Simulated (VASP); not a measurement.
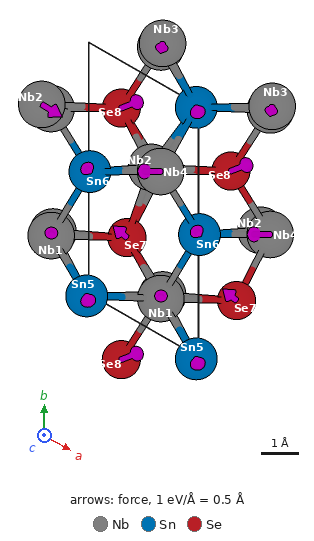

Starting geometry of a crystal of Nb2SnSe (a generated structure, set up in P1) with the computed forces as purple arrows. The picture is a ball-and-stick view of the cell of the calculation, seen along the c axis.

The run lets cell and atoms move.

Level of theory: VASP 6.6.1, Kohn-Sham DFT of a periodic cell, PBE, VASP PAW PBE potentials, recommended.

Input
```
SYSTEM = Nb2SnSe
ALGO = Fast ; EDIFF = 1E-5
EDIFFG = -0.03 ; ENCUT = 520
GGA = PE ; IBRION = 2
ISIF = 3 ; ISMEAR = 0
ISYM = 0 ; KPAR = 4
LASPH = .True. ; LCHARG = .False.
LREAL = Auto ; LWAVE = .False.
NELM = 80 ; NSW = 110
PREC = Normal ; SIGMA = 0.15
```

Command:
```bash
cat potpaw_PBE.64/Nb_sv/POTCAR potpaw_PBE.64/Sn_d/POTCAR potpaw_PBE.64/Se/POTCAR > POTCAR
mpirun -np 4 vasp_std > vasp.out
```

> Is this structure relaxed? If not, where do the atoms go?

It isn't relaxed: the largest force vector, on Se8, is 2.55 eV/Å. The final displacements follow the starting forces only in part (cosine between the two patterns 0.84). The energy falls by 108 meV per atom in 25 geometry steps. The largest force component goes from 2.2 to 0.019 eV/Å. Pressure: 0.41 GPa at the start and −0.20 GPa at the end. The largest move relative to the cell is that of Nb2, 0.25 Å roughly along +a. By element the largest moves are Nb 0.25 Å, Se 0.17 Å, Sn 0.12 Å. The drawn cell changes as follows: a 3.439 → 3.376 Å (−1.8 %), b 6.842 → 6.772 Å (−1.0 %), c 7.745 → 7.796 Å (+0.7 %), α 88.5° → 90.0°, β 91.9° → 90.0°; the volume changes by −2.1 %. Some distances before and after: Nb2–Sn6 3.153 → 2.904 Å, Nb2–Se8 2.870 → 2.625 Å, Nb4–Se8 2.381 → 2.625 Å, Nb1–Sn5 2.728 → 2.903 Å. Among the angles between lasting bonds that change: Nb2–Se7–Nb3 124.1° → 136.4°, Nb3–Se8–Nb4 90.1° → 80.3°, Sn6–Nb2–Se8 113.9° → 104.4°. Within 0.06 Å the space group is P1 at the start and P-6m2 at the end; at a tighter tolerance it can be lower.

The PBE cell relaxation behind this (8 atoms in its input) took 49 min (wall time) on 4 MPI ranks of AMD EPYC 9R45 (Zen 5). The host was shared, so the time is rough.

Checking the settings:

The output of the VASP run above holds a warning:

```
You have a (more or less) 'small supercell' and for smaller cells
it is recommended to use the reciprocal-space projection scheme!
The real-space optimization is not efficient for small cells and it
is also less accurate ...
Therefore, set LREAL=.FALSE. in the INCAR file.
```

LREAL = Auto evaluates the projectors on a real-space grid. That approximation is meant to save time in large cells, and LREAL = .FALSE. avoids its error.

The run was repeated with this line in the INCAR, all else as before:

```
LREAL = .FALSE.
```

The warning no longer appears.

|  | first run | second run |
| --- | --- | --- |
| relaxed length of the first cell vector (Å) | 3.376 | 3.374 |
| relaxed length of the second cell vector (Å) | 6.772 | 6.769 |
| relaxed length of the third cell vector (Å) | 7.796 | 7.796 |

Here the values hardly move, which could only be known by checking. The table's cell vectors are those of the input file, which needn't be the axes named or drawn above.

Both runs used VASP 6.6.1, the later one in a build with local bug fixes. The second took 7.5 h on one core of an Intel Xeon Platinum 8375C, on a shared host.
